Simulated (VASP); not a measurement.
**Run report: ZrB2, core levels calculation (part 2 of 2)**

Continued. System: ZrB2 (P6/mmm, 18 atoms in the cell). Method: Kohn-Sham DFT of a periodic cell, PBEsol, VASP PAW PBE potentials, recommended, no spin polarisation (VASP 6.6.1); cutoff 300 eV, 7×7×5 k-mesh, methfessel-paxton of 0.1 eV. The structure derives from an entry of the Crystallography Open Database.

Geometry of the input (Å; fractional positions):
```
4.7550  2.7453  0.0000
-4.7550  2.7453  0.0000
0.0000  0.0000  7.0660
Zr 0.0000  0.0000  0.0000
Zr 0.0000  0.0000  0.5000
Zr 0.3333  0.6667  0.0000
Zr 0.3333  0.6667  0.5000
Zr 0.6667  0.3333  0.0000
Zr 0.6667  0.3333  0.5000
B  0.3333  0.3333  0.2500
B  0.3333  0.3333  0.7500
B  0.6667  0.0000  0.2500
B  0.6667  0.0000  0.7500
B  0.0000  0.6667  0.2500
B  0.0000  0.6667  0.7500
B  0.3333  1.0000  0.2500
B  0.3333  1.0000  0.7500
B  0.6667  0.6667  0.2500
B  0.6667  0.6667  0.7500
B  0.0000  0.3333  0.2500
B  0.0000  0.3333  0.7500
```

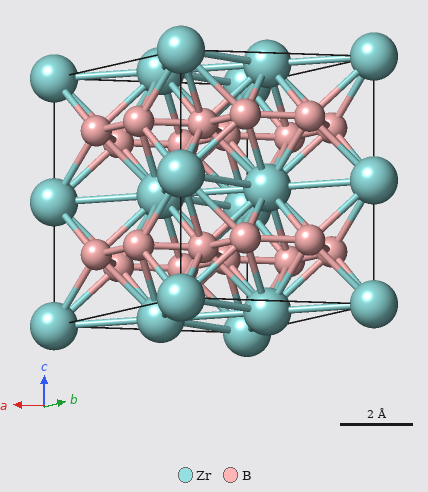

The structure as given in the input (ball-and-stick view of the cell of the calculation, seen at an oblique angle).

Parts of OUTCAR, continued
```
 k-point     1 :       0.0000    0.0000    0.0000
  band No.  band energies     occupation
      1     -43.1172      2.00000
      2     -38.0899      2.00000
      3     -38.0734      2.00000
      4     -37.9873      2.00000
      5     -37.9305      2.00000
      6     -37.8725      2.00000
      7     -20.3077      2.00000
      8     -20.1513      2.00000
      9     -20.1513      2.00000
     10     -16.6283      2.00000
     11     -16.4481      2.00000
     12     -16.4481      2.00000
     13     -16.4229      2.00000
     14     -16.4229      2.00000
     15     -16.4191      2.00000
     16     -16.4096      2.00000
     17     -16.3268      2.00000
     18     -16.3268      2.00000
     19     -16.2059      2.00000
     20     -16.1031      2.00000
     21     -15.9944      2.00000
     22     -15.9944      2.00000
     23     -15.7173      2.00000
     24     -15.7173      2.00000
     25      -2.3239      2.00000
     26      -0.3279      2.00000
     27       1.6336      2.00000
     28       1.6336      2.00000
     29       1.6687      2.00000
     30       1.6687      2.00000
     31       2.5717      2.00000
     32       2.5717      2.00000
     33       2.6428      2.00000
     34       2.6428      2.00000
     35       3.3896      2.00000
     36       3.4259      2.00000
     37       3.4710      2.00000
     38       5.3631      2.00000
     39       5.4770      2.00000
     40       7.5431      2.00000
     41       7.5431      2.00000
     42       7.6256      2.00000
     43       7.6256      2.00000
     44       7.6393      2.00000
     45       7.7125      2.00000
     46       7.7125      2.00000
     47       7.7478      2.00000
     48       7.7478      2.00000
     49       7.9470      2.00000
     50       7.9470      2.00000
     51       8.0218      2.00000
     52       9.4472      2.00000
     53       9.4472      2.00000
     54      10.4973      2.00761
     55      10.4973      2.00761
     56      10.8041     -0.00619
     57      10.8041     -0.00619
     58      11.6732     -0.00000
     59      11.6732     -0.00000
     60      11.7502     -0.00000
     61      11.9676     -0.00000
     62      11.9676     -0.00000
     63      12.9797      0.00000
     64      13.3832      0.00000
     65      13.3924      0.00000

 k-point     2 :       0.1429    0.0000    0.0000
  band No.  band energies     occupation
      1     -43.1171      2.00000
      2     -38.0850      2.00000
      3     -38.0697      2.00000
      4     -37.9910      2.00000
      5     -37.9315      2.00000
      6     -37.8763      2.00000
      7     -20.3073      2.00000
      8     -20.1521      2.00000
      9     -20.1494      2.00000
     10     -16.6165      2.00000
     11     -16.5170      2.00000
     12     -16.4888      2.00000
     13     -16.4395      2.00000
     14     -16.4190      2.00000
     15     -16.4170      2.00000
     16     -16.4168      2.00000
     17     -16.2268      2.00000
     18     -16.2094      2.00000
     19     -16.2055      2.00000
     20     -16.1086      2.00000
     21     -16.0183      2.00000
     22     -15.9900      2.00000
     23     -15.7815      2.00000
     24     -15.7314      2.00000
     25      -2.1893      2.00000
     26      -0.2999      2.00000
     27       1.0351      2.00000
     28       1.0782      2.00000
     29       1.6446      2.00000
     30       2.2459      2.00000
     31       2.2640      2.00000
     32       2.3371      2.00000
     33       2.4099      2.00000
     34       3.1027      2.00000
     35       3.6067      2.00000
     36       4.0848      2.00000
     37       4.3301      2.00000
     38       5.4183      2.00000
     39       5.5305      2.00000
     40       7.1318      2.00000
     41       7.1892      2.00000
     42       7.1899      2.00000
     43       7.2863      2.00000
     44       7.4757      2.00000
     45       7.5273      2.00000
     46       7.6958      2.00000
     47       7.7853      2.00000
     48       7.8546      2.00000
     49       7.8620      2.00000
     50       8.4444      2.00000
     51       8.6012      2.00000
     52       8.7525      2.00000
     53       8.8275      2.00000
     54      10.3880      2.00003
     55      10.4863      2.00495
     56      11.0424     -0.00005
     57      11.3393     -0.00000
     58      11.3451     -0.00000
     59      11.3876     -0.00000
     60      11.3991     -0.00000
     61      11.9859     -0.00000
     62      12.5455     -0.00000
     63      13.3073      0.00000
     64      13.5179      0.00000
     65      13.6993      0.00000

 k-point     3 :       0.2857    0.0000    0.0000
  band No.  band energies     occupation
      1     -43.1170      2.00000
      2     -38.0731      2.00000
      3     -38.0601      2.00000
      4     -38.0015      2.00000
      5     -37.9330      2.00000
      6     -37.8866      2.00000
      7     -20.3068      2.00000
      8     -20.1543      2.00000
      9     -20.1456      2.00000
     10     -16.6064      2.00000
     11     -16.5847      2.00000
     12     -16.4839      2.00000
     13     -16.4444      2.00000
     14     -16.4423      2.00000
     15     -16.4153      2.00000
     16     -16.3735      2.00000
     17     -16.2025      2.00000
     18     -16.1246      2.00000
     19     -16.0908      2.00000
     20     -16.0758      2.00000
     21     -16.0550      2.00000
     22     -15.9801      2.00000
     23     -15.9386      2.00000
     24     -15.7734      2.00000
     25      -1.7994      2.00000
     26      -0.2131      2.00000
     27       0.5470      2.00000
     28       0.5688      2.00000
     29       0.6948      2.00000
     30       1.7458      2.00000
     31       2.0103      2.00000
     32       2.9593      2.00000
     33       3.3462      2.00000
     34       3.7368      2.00000
     35       4.1600      2.00000
     36       5.0644      2.00000
     37       5.5673      2.00000
     38       5.5991      2.00000
     39       5.7108      2.00000
     40       6.4290      2.00000
     41       6.6121      2.00000
     42       6.6651      2.00000
     43       6.8356      2.00000
     44       6.8807      2.00000
     45       7.0724      2.00000
     46       7.4905      2.00000
     47       7.5261      2.00000
     48       7.5934      2.00000
     49       7.6263      2.00000
     50       8.1177      2.00000
     51       8.1563      2.00000
     52       9.2256      2.00000
     53       9.5168      2.00000
     54       9.7946      2.00000
     55      10.0676      2.00000
     56      10.3698      2.00001
     57      11.2189     -0.00000
     58      11.6024     -0.00000
     59      12.2304     -0.00000
     60      12.2944     -0.00000
     61      12.6471     -0.00000
     62      12.7192      0.00000
     63      13.0305      0.00000
     64      13.4048      0.00000
     65      13.5316      0.00000

 k-point     4 :       0.4286    0.0000    0.0000
  band No.  band energies     occupation
      1     -43.1169      2.00000
      2     -38.0625      2.00000
      3     -38.0489      2.00000
      4     -38.0140      2.00000
      5     -37.9322      2.00000
      6     -37.8974      2.00000
      7     -20.3062      2.00000
      8     -20.1561      2.00000
      9     -20.1424      2.00000
     10     -16.6556      2.00000
     11     -16.5448      2.00000
     12     -16.4755      2.00000
     13     -16.4478      2.00000
     14     -16.4138      2.00000
     15     -16.3854      2.00000
     16     -16.3411      2.00000
     17     -16.1951      2.00000
     18     -16.1689      2.00000
     19     -16.1420      2.00000
     20     -16.1066      2.00000
     21     -15.9814      2.00000
     22     -15.9644      2.00000
     23     -15.9349      2.00000
     24     -15.8382      2.00000
     25      -1.1867      2.00000
     26      -0.3873      2.00000
     27      -0.0598      2.00000
     28       0.1941      2.00000
     29       0.5025      2.00000
     30       1.4575      2.00000
     31       1.8940      2.00000
     32       3.3331      2.00000
     33       4.4503      2.00000
     34       4.5196      2.00000
     35       4.9746      2.00000
     36       5.4389      2.00000
     37       5.7007      2.00000
     38       5.7062      2.00000
     39       5.9146      2.00000
     40       6.0866      2.00000
     41       6.0941      2.00000
     42       6.2237      2.00000
     43       6.4388      2.00000
     44       6.7011      2.00000
     45       6.8419      2.00000
     46       6.8930      2.00000
     47       6.9789      2.00000
     48       7.1270      2.00000
     49       7.9850      2.00000
     50       8.0401      2.00000
     51       8.2910      2.00000
     52       8.6819      2.00000
     53       8.7118      2.00000
     54       9.5283      2.00000
     55      10.9171     -0.01667
     56      11.3986     -0.00000
     57      11.5960     -0.00000
     58      12.0226     -0.00000
     59      12.1070     -0.00000
     60      12.1757     -0.00000
     61      12.6443     -0.00000
     62      13.0997      0.00000
     63      13.3281      0.00000
     64      13.3333      0.00000
     65      13.9812      0.00000

 k-point     5 :       0.1429    0.1429    0.0000
  band No.  band energies     occupation
      1     -43.1170      2.00000
      2     -38.0766      2.00000
      3     -38.0630      2.00000
      4     -37.9983      2.00000
      5     -37.9326      2.00000
      6     -37.8836      2.00000
      7     -20.3070      2.00000
      8     -20.1530      2.00000
      9     -20.1473      2.00000
     10     -16.5946      2.00000
     11     -16.5477      2.00000
     12     -16.5385      2.00000
     13     -16.4465      2.00000
     14     -16.4334      2.00000
     15     -16.4173      2.00000
     16     -16.3801      2.00000
     17     -16.2037      2.00000
     18     -16.1198      2.00000
     19     -16.1182      2.00000
     20     -16.0990      2.00000
     21     -16.0586      2.00000
     22     -15.9801      2.00000
     23     -15.8966      2.00000
     24     -15.7560      2.00000
     25      -1.9272      2.00000
     26      -0.2427      2.00000
     27       0.7122      2.00000
     28       0.7244      2.00000
     29       1.1353      2.00000
     30       1.1740      2.00000
     31       2.9390      2.00000
     32       2.9423      2.00000
     33       2.9499      2.00000
     34       2.9839      2.00000
     35       3.9803      2.00000
     36       5.0368      2.00000
     37       5.1113      2.00000
     38       5.5313      2.00000
     39       5.6381      2.00000
     40       6.6477      2.00000
     41       6.8408      2.00000
     42       6.8554      2.00000
     43       6.8672      2.00000
     44       6.8823      2.00000
     45       7.4048      2.00000
     46       7.6019      2.00000
     47       7.7089      2.00000
     48       7.8316      2.00000
     49       7.8421      2.00000
     50       7.9020      2.00000
     51       7.9698      2.00000
     52       9.5983      2.00000
     53       9.6092      2.00000
     54       9.7480      2.00000
     55       9.8828      2.00000
     56       9.9539      2.00000
     57      11.4557     -0.00000
     58      11.9454     -0.00000
     59      11.9594     -0.00000
     60      12.2469     -0.00000
     61      12.3892     -0.00000
     62      12.5459     -0.00000
     63      12.9601      0.00000
     64      13.2495      0.00000
     65      13.5413      0.00000

 [... the levels of 18 k-points are left out ...]

 k-point    24 :       0.2857    0.2857    0.4000
  band No.  band energies     occupation
      1     -43.1169      2.00000
      2     -38.0592      2.00000
      3     -38.0392      2.00000
      4     -38.0228      2.00000
      5     -37.9249      2.00000
      6     -37.9094      2.00000
      7     -20.3040      2.00000
      8     -20.1510      2.00000
      9     -20.1461      2.00000
     10     -16.5105      2.00000
     11     -16.5002      2.00000
     12     -16.4801      2.00000
     13     -16.4358      2.00000
     14     -16.4163      2.00000
     15     -16.3914      2.00000
     16     -16.3066      2.00000
     17     -16.2833      2.00000
     18     -16.2658      2.00000
     19     -16.2482      2.00000
     20     -16.1716      2.00000
     21     -15.9526      2.00000
     22     -15.9147      2.00000
     23     -15.9041      2.00000
     24     -15.8321      2.00000
     25      -0.5281      2.00000
     26      -0.2564      2.00000
     27       0.0927      2.00000
     28       0.1205      2.00000
     29       0.1923      2.00000
     30       0.2282      2.00000
     31       3.5160      2.00000
     32       3.5307      2.00000
     33       3.6345      2.00000
     34       3.6361      2.00000
     35       4.5121      2.00000
     36       4.5180      2.00000
     37       6.2763      2.00000
     38       6.3202      2.00000
     39       6.3385      2.00000
     40       6.5900      2.00000
     41       6.6362      2.00000
     42       6.6702      2.00000
     43       6.7719      2.00000
     44       6.8118      2.00000
     45       6.8433      2.00000
     46       6.9931      2.00000
     47       7.0144      2.00000
     48       7.1836      2.00000
     49       7.8711      2.00000
     50       7.9361      2.00000
     51       8.0461      2.00000
     52       8.1019      2.00000
     53       8.2738      2.00000
     54       8.4816      2.00000
     55      11.2870     -0.00000
     56      11.7826     -0.00000
     57      11.9337     -0.00000
     58      11.9569     -0.00000
     59      12.0448     -0.00000
     60      12.1638     -0.00000
     61      12.3180     -0.00000
     62      12.5423     -0.00000
     63      13.0375      0.00000
     64      13.3128      0.00000
     65      13.4618      0.00000

------------------------ aborting loop because EDIFF is reached ----------------------------------------

  FORCE on cell =-STRESS in cart. coord.  units (eV):
  Direction    XX          YY          ZZ          XY          YZ          ZX
  --------------------------------------------------------------------------------------
  -------------------------------------------------------------------------------------
  Total       -9.8887486     -9.8887486    -12.4224336      0.0000000      0.0000000      0.0000000
  in kB      -85.8831320    -85.8831320   -107.8880200      0.0000000      0.0000000      0.0000000
  external PRESSURE =     -93.2180947 kB  Pullay stress =       0.0000000 kB

 VOLUME and BASIS-vectors are now :
 -----------------------------------------------------------------------------
  energy-cutoff  :      300.00
  volume of cell :      184.48
      direct lattice vectors                 reciprocal lattice vectors
     4.755000000  2.745300530  0.000000000     0.105152471  0.182129422  0.000000000
    -4.755000000  2.745300530  0.000000000    -0.105152471  0.182129422  0.000000000
     0.000000000  0.000000000  7.066000000     0.000000000  0.000000000  0.141522785

 POSITION                                       TOTAL-FORCE (eV/Angst)
 -----------------------------------------------------------------------------------
      0.00000      0.00000      0.00000         0.000000      0.000000      0.000000
      0.00000      0.00000      3.53300         0.000000      0.000000      0.000000
     -1.58500      2.74530      0.00000         0.000000      0.000000      0.000000
     -1.58500      2.74530      3.53300         0.000000      0.000000      0.000000
      1.58500      2.74530      0.00000         0.000000      0.000000      0.000000
      1.58500      2.74530      3.53300         0.000000      0.000000      0.000000
     -0.00000      1.83020      1.76650         0.000000     -0.138189     -0.165416
     -0.00000      1.83020      5.29950         0.000000     -0.138189      0.165416
      3.17000      1.83020      1.76650         0.119675      0.069094     -0.165416
      3.17000      1.83020      5.29950         0.119675      0.069094      0.165416
     -3.17000      1.83020      1.76650        -0.119675      0.069094     -0.165416
     -3.17000      1.83020      5.29950        -0.119675      0.069094      0.165416
      1.58500      0.91510      1.76650        -0.119675     -0.069094     -0.165416
      1.58500      0.91510      5.29950        -0.119675     -0.069094      0.165416
      0.00000      3.66040      1.76650         0.000000      0.138189     -0.165416
      0.00000      3.66040      5.29950         0.000000      0.138189      0.165416
     -1.58500      0.91510      1.76650         0.119675     -0.069094     -0.165416
     -1.58500      0.91510      5.29950         0.119675     -0.069094      0.165416
 -----------------------------------------------------------------------------------
    total drift:                               -0.000000      0.000000     -0.000000

  FREE ENERGIE OF THE ION-ELECTRON SYSTEM (eV)
  ---------------------------------------------------
  free  energy   TOTEN  =      -343.0508506458 eV

  energy  without entropy=     -343.0488431566  energy(sigma->0) =     -343.05018148
```

CONTCAR
```
ZrB2
   1.00000000000000
     4.7549999999999999    2.7453005300000002    0.0000000000000000
    -4.7549999999999999    2.7453005300000002    0.0000000000000000
     0.0000000000000000    0.0000000000000000    7.0659999999999998
  Zr              Zr              B
     1     5    12
Direct
     0.0000000000000000    0.0000000000000000    0.0000000000000000
     0.0000000000000000    0.0000000000000000    0.5000000000000000
     0.3333333332999970    0.6666666667000030    0.0000000000000000
     0.3333333332999970    0.6666666667000030    0.5000000000000000
     0.6666666667000030    0.3333333332999970    0.0000000000000000
     0.6666666667000030    0.3333333332999970    0.5000000000000000
     0.3333333332999970    0.3333333333999988    0.2500000000000000
     0.3333333332999970    0.3333333333999988    0.7500000000000000
     0.6666666667000030    0.0000000000000000    0.2500000000000000
     0.6666666667000030    0.0000000000000000    0.7500000000000000
     0.0000000000000000    0.6666666667000030    0.2500000000000000
     0.0000000000000000    0.6666666667000030    0.7500000000000000
     0.3333333332999970    0.0000000000000000    0.2500000000000000
     0.3333333332999970    0.0000000000000000    0.7500000000000000
     0.6666666667000030    0.6666666666000012    0.2500000000000000
     0.6666666667000030    0.6666666666000012    0.7500000000000000
     0.0000000000000000    0.3333333332999970    0.2500000000000000
     0.0000000000000000    0.3333333332999970    0.7500000000000000

  0.00000000E+00  0.00000000E+00  0.00000000E+00
  0.00000000E+00  0.00000000E+00  0.00000000E+00
  0.00000000E+00  0.00000000E+00  0.00000000E+00
  0.00000000E+00  0.00000000E+00  0.00000000E+00
  0.00000000E+00  0.00000000E+00  0.00000000E+00
  0.00000000E+00  0.00000000E+00  0.00000000E+00
  0.00000000E+00  0.00000000E+00  0.00000000E+00
  0.00000000E+00  0.00000000E+00  0.00000000E+00
  0.00000000E+00  0.00000000E+00  0.00000000E+00
  0.00000000E+00  0.00000000E+00  0.00000000E+00
  0.00000000E+00  0.00000000E+00  0.00000000E+00
  0.00000000E+00  0.00000000E+00  0.00000000E+00
  0.00000000E+00  0.00000000E+00  0.00000000E+00
  0.00000000E+00  0.00000000E+00  0.00000000E+00
  0.00000000E+00  0.00000000E+00  0.00000000E+00
  0.00000000E+00  0.00000000E+00  0.00000000E+00
  0.00000000E+00  0.00000000E+00  0.00000000E+00
  0.00000000E+00  0.00000000E+00  0.00000000E+00
```

Key numbers

- outcome: converged
- space group (tolerance 0.01 Å): P6/mmm (191)
- electrons treated: 109
- free energy: −343.0509 eV
- Fermi energy of the self-consistent step: 10.718 eV
- gap on the k-point mesh: none (metallic)
- pressure: −9.32 GPa
- largest force (length of the vector): 0.216 eV/Å
- hardware: 4 threads of Intel Xeon (Granite Rapids), 176 GiB of memory available, shared host
- wall time: 34 s (CPU time 2.2 min)
- peak memory: 0.25 GiB

Remarks

The cell is under a tension of 9.3 GPa at this level, so it is not at its volume of zero pressure.

A closer look at the VASP input:

There is a fault in the input of the VASP run above. ENCUT = 300 eV lies below the default cutoff (ENMAX) of the B potential. An incomplete basis shows most in the stress, where it acts as a false pressure (Pulay stress), and so also in a relaxed cell. The usual choice for stresses is about 1.3 times the largest ENMAX.

So the calculation was run again with this line in the INCAR, and nothing else changed:

```
ENCUT = 420
```

|  | first run | second run |
| --- | --- | --- |
| pressure (GPa) | -9.32 | -7.71 |
| largest force on an atom (eV/Å) | 0.216 | 0.216 |

With the change the pressure rises by 1.61 GPa. As far as this setting goes, the second run's values are the better ones. The other settings and the input cell are as before, and weren't tested.

Both runs used VASP 6.6.1, the later one in a build with local bug fixes that don't change this comparison. The second took 155 s on one core of an Intel Xeon 6975P-C, on a shared host.

The run was launched with:

```sh
cat potpaw_PBE.64/Zr_sv/POTCAR potpaw_PBE.64/Zr_sv/POTCAR potpaw_PBE.64/B/POTCAR > POTCAR
mpirun -np 4 vasp_std > vasp.out
```
